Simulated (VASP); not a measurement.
# C (Graphite): structure and properties in VASP, part 2 of 3

What structure and properties does LDA give C (Graphite), and how near are they to the measured ones? The start is a cell from a database of measured crystal structures.

VASP 6.6.1; LDA; plane waves and PAW (C).

So far. Step 2 (Relaxing cell and atoms (LDA)): It ends with forces that vanish by symmetry and a pressure of 0.07 GPa. The volume lies -2.7 % from that of the database's start, which holds the thermal and zero-point expansion of its experiment. Step 3 (Second relaxation): It ends with forces that vanish by symmetry and a pressure of 0.08 GPa. The volume moved by under 0.01 %: the run met its threshold at the first step. The relaxed cell has a = 2.447, c = 6.558 Å (conventional setting).

The database entry behind the starting cell differs from later determinations by our own check (0.1 to 0.3 % short, probably kX units), so it need not match the best structure at ambient conditions.

### 4. Density, ELF and potential (LDA)

A single point on the relaxed cell gives a clean self-consistent state, with density, ELF and potential written out.

The input, INCAR:

```
SYSTEM = C
PREC = Accurate
ENCUT = 520
EDIFF = 1E-06
NELM = 100
ISMEAR = 0
SIGMA = 0.05
LREAL = .FALSE.
ALGO = Normal
GGA = CA
NBANDS = 14
LORBIT = 11
LWAVE = .FALSE.
LCHARG = .TRUE.
ISIF = 2
LELF = .TRUE.
LVHAR = .TRUE.
```

The input, POSCAR:

```
C
1.0
    2.4474146795      0.0000000000      0.0000000000
   -1.2237073397      2.1195232860      0.0000000000
    0.0000000000      0.0000000000      6.5584365241
C
4
Direct
    0.0000000000      0.0000000000      0.7500000000
    0.0000000000      0.0000000000      0.2500000000
    0.3333333333      0.6666666667      0.7500000000
    0.6666666667      0.3333333333      0.2500000000
```

The input, KPOINTS:

```
Automatic mesh
0
Gamma
9 9 3
0 0 0
```

The projector-augmented-wave data sets are C (LDA family, release 64).

On the command line:

```console
> mpirun -np 4 vasp_std
```

What it wrote:

```text
[banner, memory and clock lines left out]
running    4 mpi-ranks, on    1 nodes
 distrk:  each k-point on    4 cores,    1 groups
 distr:  one band on    1 cores,    4 groups

 POSCAR found type information on POSCAR C
 POSCAR found :  1 types and       4 ions
 LDA part: xc-table for (Slater(with rela. corr.)+CA(PZ))
 , standard interpolation
|                                                                             |
|           W    W    AA    RRRRR   N    N  II  N    N   GGGG   !!!           |
|           W    W   A  A   R    R  NN   N  II  NN   N  G    G  !!!           |
|           W    W  A    A  R    R  N N  N  II  N N  N  G       !!!           |
|           W WW W  AAAAAA  RRRRR   N  N N  II  N  N N  G  GGG   !            |
|           WW  WW  A    A  R   R   N   NN  II  N   NN  G    G                |
|           W    W  A    A  R    R  N    N  II  N    N   GGGG   !!!           |
|                                                                             |
|     The number of bands has been changed from the values supplied in [...]  |
|     The orbitals not found in the WAVECAR file will be initialized with     |
|     random numbers, which is usually adequate. For correlated               |
|     calculations, however, you should redo the groundstate calculation.     |
|     I found NBANDS = 14. Now, NBANDS = 16.                                  |
|                                                                             |

 POSCAR, INCAR and KPOINTS ok, starting setup
 FFT: planning ... GRIDC
 FFT: planning ... GRID_SOFT
 FFT: planning ... GRID
 WAVECAR not read
 entering main loop
       N       E                     dE             d eps       ncg     rms          rms(c)
DAV:   1     0.258864821183E+02    0.25886E+02   -0.78361E+03   768   0.928E+02
DAV:   2    -0.408651059404E+02   -0.66752E+02   -0.62139E+02  1080   0.190E+02
DAV:   3    -0.432623743865E+02   -0.23973E+01   -0.23852E+01  1008   0.333E+01
DAV:   4    -0.432832450585E+02   -0.20871E-01   -0.20862E-01   976   0.374E+00
DAV:   5    -0.432835806503E+02   -0.33559E-03   -0.33558E-03  1000   0.448E-01    0.940E+00
DAV:   6    -0.410963385504E+02    0.21872E+01   -0.15023E+00   904   0.779E+00    0.535E+00
DAV:   7    -0.404293656272E+02    0.66697E+00   -0.16980E+00   952   0.846E+00    0.147E+00
DAV:   8    -0.404333189407E+02   -0.39533E-02   -0.10180E-01   856   0.192E+00    0.411E-01
DAV:   9    -0.404304287075E+02    0.28902E-02   -0.40482E-03   944   0.437E-01    0.117E-01
DAV:  10    -0.404303680172E+02    0.60690E-04   -0.50172E-04   960   0.152E-01    0.507E-02
DAV:  11    -0.404303654734E+02    0.25438E-05   -0.16033E-05   896   0.258E-02    0.139E-02
DAV:  12    -0.404303652220E+02    0.25143E-06   -0.45009E-07   680   0.495E-03
   1 F= -.40430365E+02 E0= -.40429740E+02  d E =-.124961E-02
```

Wall time 2.4 s (4 MPI ranks of AMD EPYC 9R45, shared host); peak memory 0.32 GiB; 7.6 s of CPU time.

From OUTCAR (step 4):

```text
 Found     24 irreducible k-points:

   k-points           NKPTS =     24   k-points in BZ     NKDIM =     24   number of bands    NBANDS=     16

   NELECT =      16.0000    total number of electrons

 E-fermi :   4.8736

 k-point     1 :       0.0000    0.0000    0.0000
  band No.  band energies     occupation
    ...
      4      -1.6526      2.00000
      5       1.8951      2.00000
      6       1.8951      2.00000
      7       1.9178      2.00000
      8       1.9178      2.00000
      9       8.9063      0.00000
     10      13.3085      0.00000
     11      13.3085      0.00000
     12      13.3730      0.00000
     13      13.3730      0.00000
    ...

 k-point     2 :       0.1111   -0.0000    0.0000
  band No.  band energies     occupation
    ...
      4      -1.3139      2.00000
      5       0.7817      2.00000
      6       0.8346      2.00000
      7       1.3022      2.00000
      8       1.3427      2.00000
      9       9.2625      0.00000
     10      13.3715      0.00000
     11      13.5033      0.00000
     12      14.5325      0.00000
     13      14.5956      0.00000
    ...

  Total        0.0134287      0.0134287      0.0170746      0.0000000     -0.0000000      0.0000000
  in kB        0.6324094      0.6324094      0.8041100      0.0000000     -0.0000000      0.0000000
  external PRESSURE =       0.6896429 kB  Pullay stress =       0.0000000 kB

 POSITION                                       TOTAL-FORCE (eV/Angst)
 -----------------------------------------------------------------------------------
      0.00000      0.00000      4.91883         0.000000     -0.000000     -0.000000
      0.00000      0.00000      1.63961        -0.000000      0.000000     -0.000000
     -0.00000      1.41302      4.91883         0.000000     -0.000000      0.000000
      1.22371      0.70651      1.63961        -0.000000      0.000000      0.000000
 -----------------------------------------------------------------------------------
    total drift:                               -0.000000      0.000000      0.000000

  FREE ENERGIE OF THE ION-ELECTRON SYSTEM (eV)
  ---------------------------------------------------
  free  energy   TOTEN  =       -40.4303652220 eV

  energy  without entropy=      -40.4291156093  energy(sigma->0) =      -40.42974042

[... 9 parts as in an earlier step ...]

[... 5 further parts left out ...]
```

This step gave:

```yaml
scf_cycles: 12
bands: 16
fermi_energy: 4.874 eV
pressure: 0.06896 GPa
```

Valence electrons inside each PAW sphere by angular momentum. Sphere charges, by row:

```csv
atom,s (e),p (e),d (e),tot (e)
C1,0.86,1.81,0,2.669
C2,0.86,1.81,0,2.669
C3,0.859,1.814,0,2.673
C4,0.859,1.814,0,2.673
```

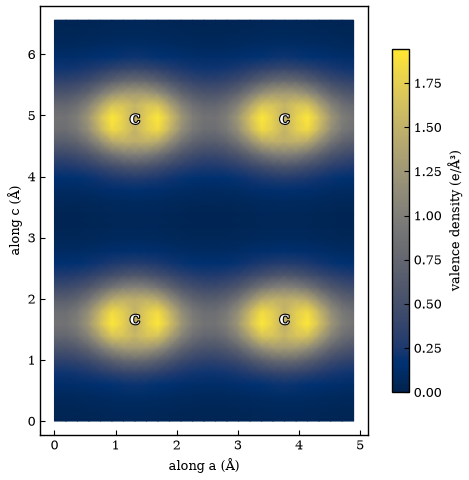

Valence density in the ac plane at fractional y = 0.000, with atoms of C within 0.2 Å of it. It is the smooth field of the valence electrons, not physical close to the nuclei. The map starts off the cell's origin, so that atoms lie inside it.

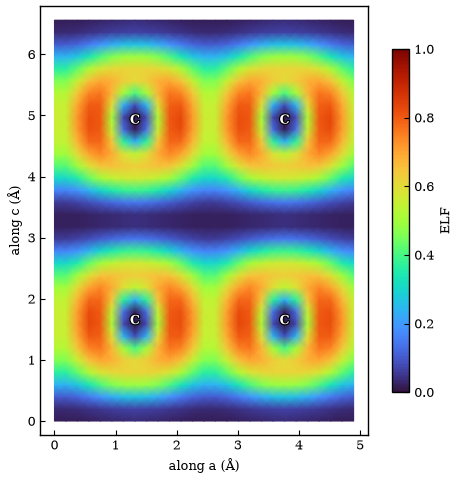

ELF in the ac plane at fractional y = 0.000, with atoms of C within 0.2 Å of it. It is the smooth field of the valence electrons, not physical close to the nuclei. The map starts off the cell's origin, so that atoms lie inside it.

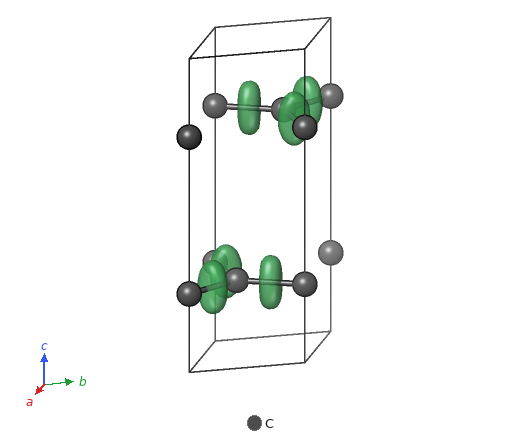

Surface of ELF = 0.85. Bonds to atoms that aren't drawn are left out.

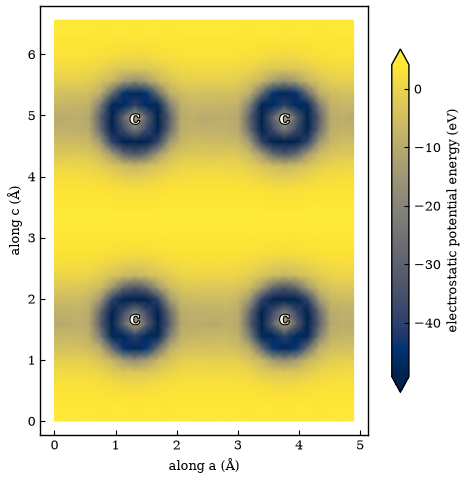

Electrostatic potential energy in the ac plane at fractional y = 0.000, with atoms of C within 0.2 Å of it. With pseudopotentials it is smooth inside the atoms' cores, unlike the true potential. The map starts off the cell's origin, so that atoms lie inside it.

In this run the pressure is 0.07 GPa, small enough to go on.

### 5. Bands along the symmetry lines (LDA)

Levels along the symmetry lines show where the bands peak and cross; KPOINTS_OPT computes them in the converged potential.

The input, INCAR:

```
SYSTEM = C
PREC = Accurate
ENCUT = 520
EDIFF = 1E-06
NELM = 100
ISMEAR = 0
SIGMA = 0.05
LREAL = .FALSE.
ALGO = Normal
GGA = CA
NBANDS = 22
LORBIT = 11
LWAVE = .FALSE.
LCHARG = .FALSE.
KPAR = 4
```

POSCAR is that of step 4.

KPOINTS is that of step 4.

The input, KPOINTS_OPT:

```
Line mode
16
Line-mode
Reciprocal
  0.00000000   0.00000000   0.00000000 GAMMA
  0.50000000   0.00000000   0.00000000 M

  0.50000000   0.00000000   0.00000000 M
  0.33333333   0.33333333   0.00000000 K

  0.33333333   0.33333333   0.00000000 K
  0.00000000   0.00000000   0.00000000 GAMMA

  0.00000000   0.00000000   0.00000000 GAMMA
  0.00000000   0.00000000   0.50000000 A

  0.00000000   0.00000000   0.50000000 A
  0.50000000   0.00000000   0.50000000 L

  0.50000000   0.00000000   0.50000000 L
  0.33333333   0.33333333   0.50000000 H

  0.33333333   0.33333333   0.50000000 H
  0.00000000   0.00000000   0.50000000 A

  0.50000000   0.00000000   0.50000000 L
  0.50000000   0.00000000   0.00000000 M

  0.33333333   0.33333333   0.00000000 K
  0.33333333   0.33333333   0.50000000 H
```

On the command line:

```console
> mpirun -np 4 vasp_std
```

What it wrote:

```text
[... set-up lines as in an earlier step ...]
 entering main loop
       N       E                     dE             d eps       ncg     rms          rms(c)
DAV:   1     0.223522407097E+02    0.22352E+02   -0.74685E+03  1064   0.672E+02
DAV:   2    -0.412058966319E+02   -0.63558E+02   -0.58757E+02  1352   0.160E+02
DAV:   3    -0.432721688025E+02   -0.20663E+01   -0.20460E+01  1366   0.237E+01
DAV:   4    -0.432835223761E+02   -0.11354E-01   -0.11352E-01  1224   0.221E+00
DAV:   5    -0.432835884196E+02   -0.66044E-04   -0.66041E-04  1340   0.161E-01    0.940E+00
DAV:   6    -0.410953077934E+02    0.21883E+01   -0.10352E+00  1238   0.566E+00    0.533E+00
DAV:   7    -0.404307512949E+02    0.66456E+00   -0.13061E+00  1248   0.634E+00    0.149E+00
DAV:   8    -0.404351231922E+02   -0.43719E-02   -0.90186E-02  1166   0.150E+00    0.549E-01
DAV:   9    -0.404303983626E+02    0.47248E-02   -0.43844E-03  1246   0.395E-01    0.118E-01
DAV:  10    -0.404303697850E+02    0.28578E-04   -0.50745E-04  1282   0.127E-01    0.451E-02
DAV:  11    -0.404303658977E+02    0.38873E-05   -0.14000E-05  1256   0.201E-02    0.207E-02
DAV:  12    -0.404303653840E+02    0.51376E-06   -0.68386E-07   934   0.480E-03
   1 F= -.40430365E+02 E0= -.40429741E+02  d E =-.124958E-02
 Start KPOINTS_OPT (optional k-point list driver)
k-point batch [1-24\144]
       N       E                     dE             ncg
DAV:   1     0.585827766757E+01   -0.11404E+05     1056
DAV:   2    -0.150793509226E+04   -0.15138E+04     1364
DAV:   3    -0.155633065699E+04   -0.48396E+02     1324
DAV:   4    -0.155654170693E+04   -0.21105E+00     1232
DAV:   5    -0.155654267207E+04   -0.96514E-03     1336
DAV:   6    -0.155654267889E+04   -0.68204E-05     1218
DAV:   7    -0.155654267898E+04   -0.90900E-07     1140
[...]
k-point batch [121-144\144]
       N       E                     dE             ncg
DAV:   1    -0.261214425850E+03   -0.20570E+05     1064
DAV:   2    -0.153300906410E+04   -0.12718E+04     1300
DAV:   3    -0.157110509532E+04   -0.38096E+02     1392
DAV:   4    -0.157131479382E+04   -0.20970E+00     1170
DAV:   5    -0.157131653666E+04   -0.17428E-02     1366
DAV:   6    -0.157131656219E+04   -0.25525E-04     1220
DAV:   7    -0.157131656261E+04   -0.42503E-06     1198
```

Wall time 8 s (4 MPI ranks); peak memory 0.46 GiB.

OUTCAR, selected parts (step 5):

```text
   k-points           NKPTS =     24   k-points in BZ     NKDIM =     24   number of bands    NBANDS=     22

   NELECT =      16.0000    total number of electrons

 E-fermi :   4.8738

 k-point     1 :       0.0000    0.0000    0.0000
  band No.  band energies     occupation
    ...
      4      -1.6525      2.00000
      5       1.8955      2.00000
      6       1.8955      2.00000
      7       1.9181      2.00000
      8       1.9181      2.00000
      9       8.9062      0.00000
     10      13.3088      0.00000
     11      13.3088      0.00000
     12      13.3733      0.00000
     13      13.3733      0.00000
    ...

  Total        0.0124551      0.0124551      0.0109853      0.0000000     -0.0000000      0.0000000
  in kB        0.5865604      0.5865604      0.5173424      0.0000000     -0.0000000      0.0000000
  external PRESSURE =       0.5634877 kB  Pullay stress =       0.0000000 kB

 POSITION                                       TOTAL-FORCE (eV/Angst)
 -----------------------------------------------------------------------------------
      0.00000      0.00000      4.91883        -0.000000      0.000000     -0.000000
      0.00000      0.00000      1.63961         0.000000      0.000000     -0.000000
     -0.00000      1.41302      4.91883         0.000000      0.000000      0.000000
      1.22371      0.70651      1.63961        -0.000000     -0.000000     -0.000000
 -----------------------------------------------------------------------------------
    total drift:                               -0.000000      0.000000      0.000000

  FREE ENERGIE OF THE ION-ELECTRON SYSTEM (eV)
  ---------------------------------------------------
  free  energy   TOTEN  =       -40.4303653840 eV

  energy  without entropy=      -40.4291158032  energy(sigma->0) =      -40.42974059

[... 9 parts as in an earlier step ...]

[... 7 further parts left out ...]
```

Numbers from this step:

| Property | Result |
| --- | --- |
| bands | 22 |
| pressure | 0.05635 GPa |

Electronic bands along the path, in eV, zero at the Fermi level; # counts the bands kept:

```csv
point,#3,#4,#5,#6,#7,#8,#9
Γ,-2.98,-2.98,-2.96,-2.96,4.03,8.43,8.43
M,-6.44,-6.37,-2.87,-2.08,1.48,2.26,7.48
K,-10.69,-10.69,-0.73,-0.02,-0.02,0.85,10.94
Γ,-2.98,-2.98,-2.96,-2.96,4.03,8.43,8.43
A,-2.97,-2.97,-2.97,-2.97,6.88,6.88,8.47
L,-6.41,-6.41,-2.39,-2.39,1.61,1.61,7.71
H,-10.70,-10.70,0.00,0.00,0.02,0.02,9.85
A,-2.97,-2.97,-2.97,-2.97,6.88,6.88,8.47
jump to L,-6.41,-6.41,-2.39,-2.39,1.61,1.61,7.71
M,-6.44,-6.37,-2.87,-2.08,1.48,2.26,7.48
jump to K,-10.69,-10.69,-0.73,-0.02,-0.02,0.85,10.94
H,-10.70,-10.70,0.00,0.00,0.02,0.02,9.85
```

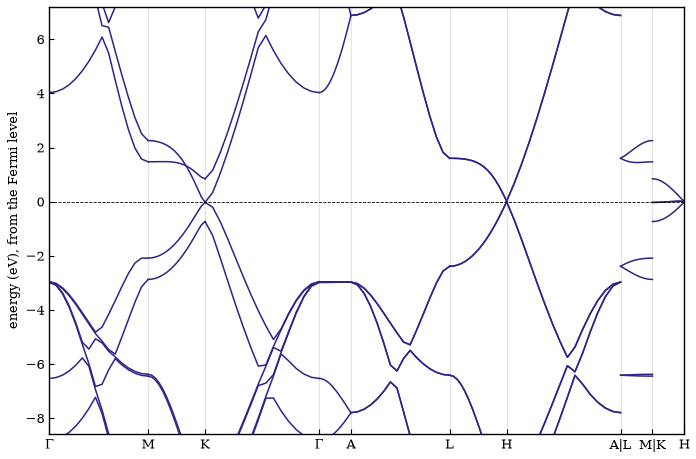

Electronic bands along the path.

There is no gap at this level; the bands overlap by 0.05 eV.

### 6. Density of states (LDA)

Here the states are counted by energy and projected on the atoms. The mesh is finer than in the run before.

Edit INCAR of step 5 so:

```diff
@@ -5,3 +5,3 @@
 NELM = 100
-ISMEAR = 0
+ISMEAR = -5
 SIGMA = 0.05
@@ -15 +15,2 @@
 KPAR = 4
+NEDOS = 2001
```

POSCAR is that of step 5.

The input, KPOINTS:

```
Automatic mesh
0
Gamma
13 13 5
0 0 0
```

On the command line:

```console
> mpirun -np 4 vasp_std
```

What it wrote:

```text
[... set-up lines as in an earlier step ...]
 entering main loop
       N       E                     dE             d eps       ncg     rms          rms(c)
DAV:   1     0.223368031742E+02    0.22337E+02   -0.75401E+03  2788   0.676E+02
DAV:   2    -0.412653682124E+02   -0.63602E+02   -0.59231E+02  3670   0.159E+02
DAV:   3    -0.432932117801E+02   -0.20278E+01   -0.20104E+01  3522   0.235E+01
DAV:   4    -0.433044171052E+02   -0.11205E-01   -0.11204E-01  3206   0.218E+00
DAV:   5    -0.433044836838E+02   -0.66579E-04   -0.66573E-04  3624   0.158E-01    0.941E+00
DAV:   6    -0.411144426870E+02    0.21900E+01   -0.10330E+00  3232   0.567E+00    0.533E+00
DAV:   7    -0.404489847294E+02    0.66546E+00   -0.13069E+00  3320   0.634E+00    0.150E+00
DAV:   8    -0.404533289344E+02   -0.43442E-02   -0.89612E-02  3088   0.150E+00    0.554E-01
DAV:   9    -0.404485516997E+02    0.47772E-02   -0.43315E-03  3344   0.393E-01    0.124E-01
DAV:  10    -0.404485138863E+02    0.37813E-04   -0.50810E-04  3382   0.126E-01    0.340E-02
DAV:  11    -0.404485111398E+02    0.27465E-05   -0.14722E-05  3354   0.206E-02    0.191E-02
DAV:  12    -0.404485108044E+02    0.33535E-06   -0.63797E-07  2478   0.444E-03
   1 F= -.40448511E+02 E0= -.40448511E+02  d E =0.000000E+00
```

It took 5.4 s on 4 MPI ranks; peak memory 0.48 GiB.

Parts of OUTCAR (step 6):

```text
   k-points           NKPTS =     63   k-points in BZ     NKDIM =     63   number of bands    NBANDS=     22

   NELECT =      16.0000    total number of electrons

 E-fermi :   4.6131

 k-point     1 :       0.0000    0.0000    0.0000
  band No.  band energies     occupation
    ...
      4      -1.6513      2.00000
      5       1.8975      2.00000
      6       1.8975      2.00000
      7       1.9202      2.00000
      8       1.9202      2.00000
      9       8.9063      0.00000
     10      13.3106      0.00000
     11      13.3106      0.00000
     12      13.3752      0.00000
     13      13.3752      0.00000
    ...

  Total       -0.0374012     -0.0374012      0.0883185     -0.0000000      0.0000000      0.0000000
  in kB       -1.7613692     -1.7613692      4.1592621     -0.0000000      0.0000000      0.0000000
  external PRESSURE =       0.2121746 kB  Pullay stress =       0.0000000 kB

 POSITION                                       TOTAL-FORCE (eV/Angst)
 -----------------------------------------------------------------------------------
      0.00000      0.00000      4.91883        -0.000000      0.000000     -0.000000
      0.00000      0.00000      1.63961         0.000000     -0.000000     -0.000000
     -0.00000      1.41302      4.91883        -0.000000      0.000000      0.000000
      1.22371      0.70651      1.63961        -0.000000     -0.000000     -0.000000
 -----------------------------------------------------------------------------------
    total drift:                               -0.000000      0.000000      0.000000

  FREE ENERGIE OF THE ION-ELECTRON SYSTEM (eV)
  ---------------------------------------------------
  free  energy   TOTEN  =       -40.4485108044 eV

  energy  without entropy=      -40.4485108044  energy(sigma->0) =      -40.44851080

[... 7 parts as in an earlier step ...]

[... 9 further parts left out ...]
```

This mesh shows a gap, but another run on the same cell finds none, so it misses the points where the bands meet.

This step gave:

| Property | Result |
| --- | --- |
| irreducible k-points | 63 |
| free energy (TOTEN) | -40.45 eV |
| Fermi energy | 4.613 eV |
| pressure | 0.02122 GPa |

The density of states has structure finer than the step of the table below, so its rows give means over 1 eV, whole bins alone (the curve runs from -12.0 to 8.62 eV). Peaks (eV: height): total -11.6: 1.03, -6.2: 2.35, -4.5: 1.87, 1.8: 1.25; C p -6.2: 1.55, -4.5: 1.22, 1.8: 0.596; C s -11.6: 0.388, 8.3: 0.394.

States under -12.0 eV and over 8.6 eV are left out. The density of states by energy, zero at the valence-band top; means over each step; values in states/eV/cell:

```csv
energy (eV),total,C p,C s
-11,0.654,0.251,0.225
-10,0.670,0.317,0.169
-9,0.791,0.428,0.151
-8,1.01,0.568,0.122
-7,1.37,0.831,0.0993
-6,1.84,1.20,0.0677
-5,1.28,0.815,0.0309
-4,1.26,0.795,0.0157
-3,1.05,0.619,0.00408
-2,0.784,0.396,5.6e-4
-1,0.337,0.174,1.5e-4
0,0.0552,0.0289,0
1,0.152,0.0794,0
2,0.796,0.393,4.3e-4
3,0.628,0.322,2.8e-4
4,0.459,0.244,4.5e-4
5,0.495,0.215,0.00864
6,0.595,0.209,0.0157
7,0.462,0.172,0.0111
8,1.14,0.301,0.175
```

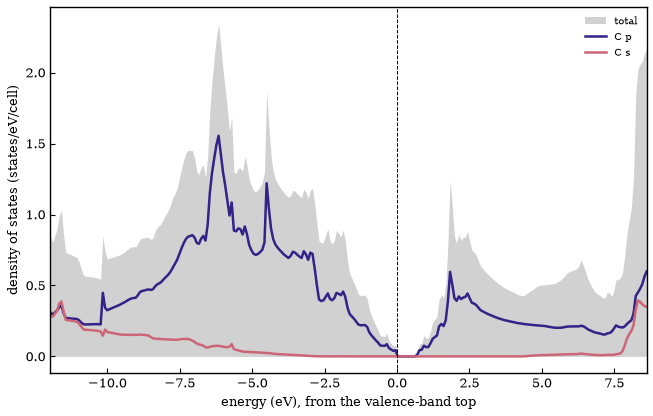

Density of states, plotted against energy.

### Rerun: a gap that belongs to the k mesh

The gap of the density-of-states run in step 6 is read on a 13×13×5 mesh. A mesh only samples the bands, so where they touch or overlap between its points it shows a gap that is too wide, or isn't there at all.

The rerun has a denser mesh, with multiples of six so that it holds the zone's halves and thirds.

KPOINTS:

```
Automatic mesh
0
Gamma
60 60 24
0 0 0
```

Started by `mpirun -np 4 vasp_std`, it ends with:

```text
DAV:  10    -0.404472307215E+02    0.36962E-04   -0.49979E-04231684   0.126E-01    0.342E-02
DAV:  11    -0.404472279560E+02    0.27655E-05   -0.14312E-05229428   0.204E-02    0.186E-02
DAV:  12    -0.404472276888E+02    0.26714E-06   -0.60723E-07173706   0.431E-03
   1 F= -.40447228E+02 E0= -.40447228E+02  d E =0.000000E+00
```

Before and after:

| run | k mesh | gap (eV) | wall time |
| --- | --- | --- | --- |
| first run | 13×13×5 | 0.714 | 5.4 s |
| the same again | 13×13×5 | 0.714 | 8.6 s |
| test | 24×24×12 | 0.000 | 46 s |
| test | 42×42×18 | 0.000 | 3 min |
| rerun | 60×60×24 | 0.000 | 7.4 min |

The last step of the series changes these results by at most 0.001 eV, which is about how well the rerun is converged in this setting. The first run was on 4 MPI ranks of AMD EPYC 9R45 (Zen 5), shared host. The new runs used another build of VASP 6.6.1, on 4 MPI ranks of AMD EPYC (Zen 4) in a virtual machine, shared host.

The gap goes from 0.714 to 0.000 eV. So there is no gap. These values supersede the first ones. Other numbers and conclusions above still rest on the first settings, and may be off too.

(Continued in part 3 of 3.)

[Lines on the potential files, build, host, timing and source positions are cut from VASP's logs without a mark.]

[Logs are printed without paths, hosts, clocks, repeated set-up lines and the standing remarks that a program may print on its own settings, such as how far it seeks lower states.]

[Hosts, paths, dates, database ids (printed as entryN), source tags and the programs' standing remarks are cut or masked in the printed files.]

[In band tables of VASP the shares of atoms and orbitals are scaled to a sum of 1 inside the atoms' spheres.]
